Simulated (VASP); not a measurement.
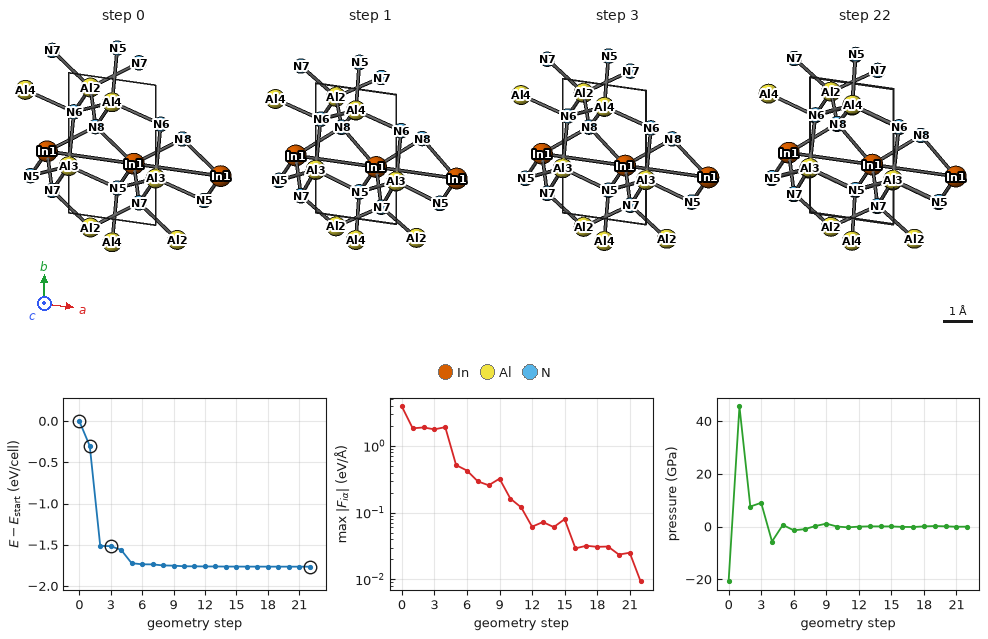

Frames of a relaxation of crystalline Al3InN4 (a generated structure, set up in Cm), marked on the history of the run. The picture is a ball-and-stick view of the cell of the calculation, seen along the c axis.

The run lets cell and atoms move.

Level of theory: Kohn-Sham DFT of a periodic cell, LDA, VASP PAW LDA potentials, recommended (VASP 6.6.1).

The input:
```
  PREC = Accurate
  ENCUT = 300
  EDIFF = 1E-6
  ISMEAR = 0
  SIGMA = 0.02
  LREAL = False
  LASPH = True
  NELM = 60
  ALGO = Normal
  ISIF = 3
  LWAVE = False
  LCHARG = False
  GGA = CA
  IBRION = 2
  NSW = 40
  EDIFFG = -0.01
  KPAR = 2
```

Run as
```bash
cat potpaw_LDA.64/In_d/POTCAR potpaw_LDA.64/Al/POTCAR potpaw_LDA.64/N/POTCAR > POTCAR
mpirun -np 2 vasp_std > vasp.out
```

> What happens along the run?

The atom that moves furthest relative to the cell is N8 (0.22 Å roughly along [1 3 2]). Largest moves by element: N 0.22 Å, Al 0.07 Å, In 0.04 Å. The drawn cell changes as follows: a 3.236 → 3.112 Å (−3.8 %), b 5.605 → 5.404 Å (−3.6 %), c 6.116 → 5.914 Å (−3.3 %), α 117.3° → 116.8°; the volume changes by −9.9 %. Near-neighbour distances that change, for instance: Al4–N8 1.979 → 1.819 Å, Al2–N8 1.967 → 1.810 Å, In1–In1 3.236 → 3.112 Å, Al2–N7 1.967 → 1.845 Å. Among the angles between lasting bonds that change: N5–Al4–N8 108.2° → 97.3°, Al2–N8–Al4 108.2° → 119.0°, In1–N8–In1 110.7° → 100.6°. The space group stays Cm (No. 8). The energy falls by 1.764 eV per cell of the calculation in 22 geometry steps. Largest force component: 3.9 eV/Å at the start, 0.0094 eV/Å at the end. Pressure: −20.70 GPa at the start and −0.01 GPa at the end. From step 0 to 1: N8 moves most (0.21 Å), volume −20.4 %, energy −0.302 eV per cell of the calculation. From step 1 to 3: N8 moves most (0.10 Å), volume +10.6 %, energy −1.213 eV per cell of the calculation. From step 3 to 22: N8 moves most (0.11 Å), volume +2.4 %, energy −0.249 eV per cell of the calculation.

```tsv
step	E − E(0), meV/atom	largest force component, eV/Å	pressure, GPa	volume, Å³/atom
0	0.00	3.9096	-20.70	11.766
1	-37.79	1.8399	45.55	9.363
2	-189.11	1.8965	7.61	10.409
3	-189.41	1.7752	9.04	10.358
4	-195.18	1.9171	-5.64	10.827
5	-215.28	0.5169	0.66	10.598
6	-216.94	0.4280	-1.40	10.666
7	-217.09	0.2948	-0.96	10.651
8	-218.64	0.2575	0.22	10.605
9	-218.99	0.3233	1.14	10.569
10	-219.94	0.1626	0.03	10.608
11	-219.99	0.1199	-0.27	10.618
12	-220.20	0.0616	0.00	10.608
13	-220.22	0.0724	0.11	10.604
14	-220.38	0.0608	0.09	10.603
15	-220.40	0.0799	0.08	10.603
16	-220.46	0.0292	-0.10	10.608
17	-220.46	0.0319	-0.14	10.610
18	-220.49	0.0307	0.10	10.601
19	-220.50	0.0311	0.23	10.596
20	-220.52	0.0235	0.12	10.600
21	-220.53	0.0251	-0.04	10.606
22	-220.54	0.0094	-0.01	10.605
```

Run time: the LDA cell relaxation behind this (8 atoms in its input) took 4.7 min (wall time) on 2 MPI ranks of Intel Xeon Platinum 8488C (Sapphire Rapids). The host was shared with other jobs.

Checking the settings:

There is a fault in the input of the VASP run above. ENCUT = 300 eV lies below the default cutoff (ENMAX) of the N potential. An incomplete basis shows most in the stress, where it acts as a false pressure (Pulay stress), and so also in a relaxed cell. The usual choice for stresses is about 1.3 times the largest ENMAX.

The run was repeated with this line in the INCAR, and nothing else changed:

```
ENCUT = 520
```

|  | first run | second run |
| --- | --- | --- |
| relaxed volume per atom (Å³) | 10.60 | 11.38 |
| relaxed length of the first cell vector (Å) | 3.112 | 3.183 |
| relaxed length of the second cell vector (Å) | 5.404 | 5.532 |
| relaxed length of the third cell vector (Å) | 5.914 | 6.060 |
| gap on the k mesh (eV) | 2.71 | 2.40 |

With the change the relaxed volume per atom grows by 0.78 Å³ (7.4 %) and the gap falls by 0.31 eV. As far as this setting goes, the second run's values are the better ones. The other settings and the input cell are as before, and weren't tested. The table's cell vectors are those of the input file, which needn't be the axes named or drawn above.

Both runs used VASP 6.6.1, the later one in a build with local bug fixes that don't change this comparison. The second took 22 min on one core of an Intel Xeon Platinum 8375C, on a shared host.
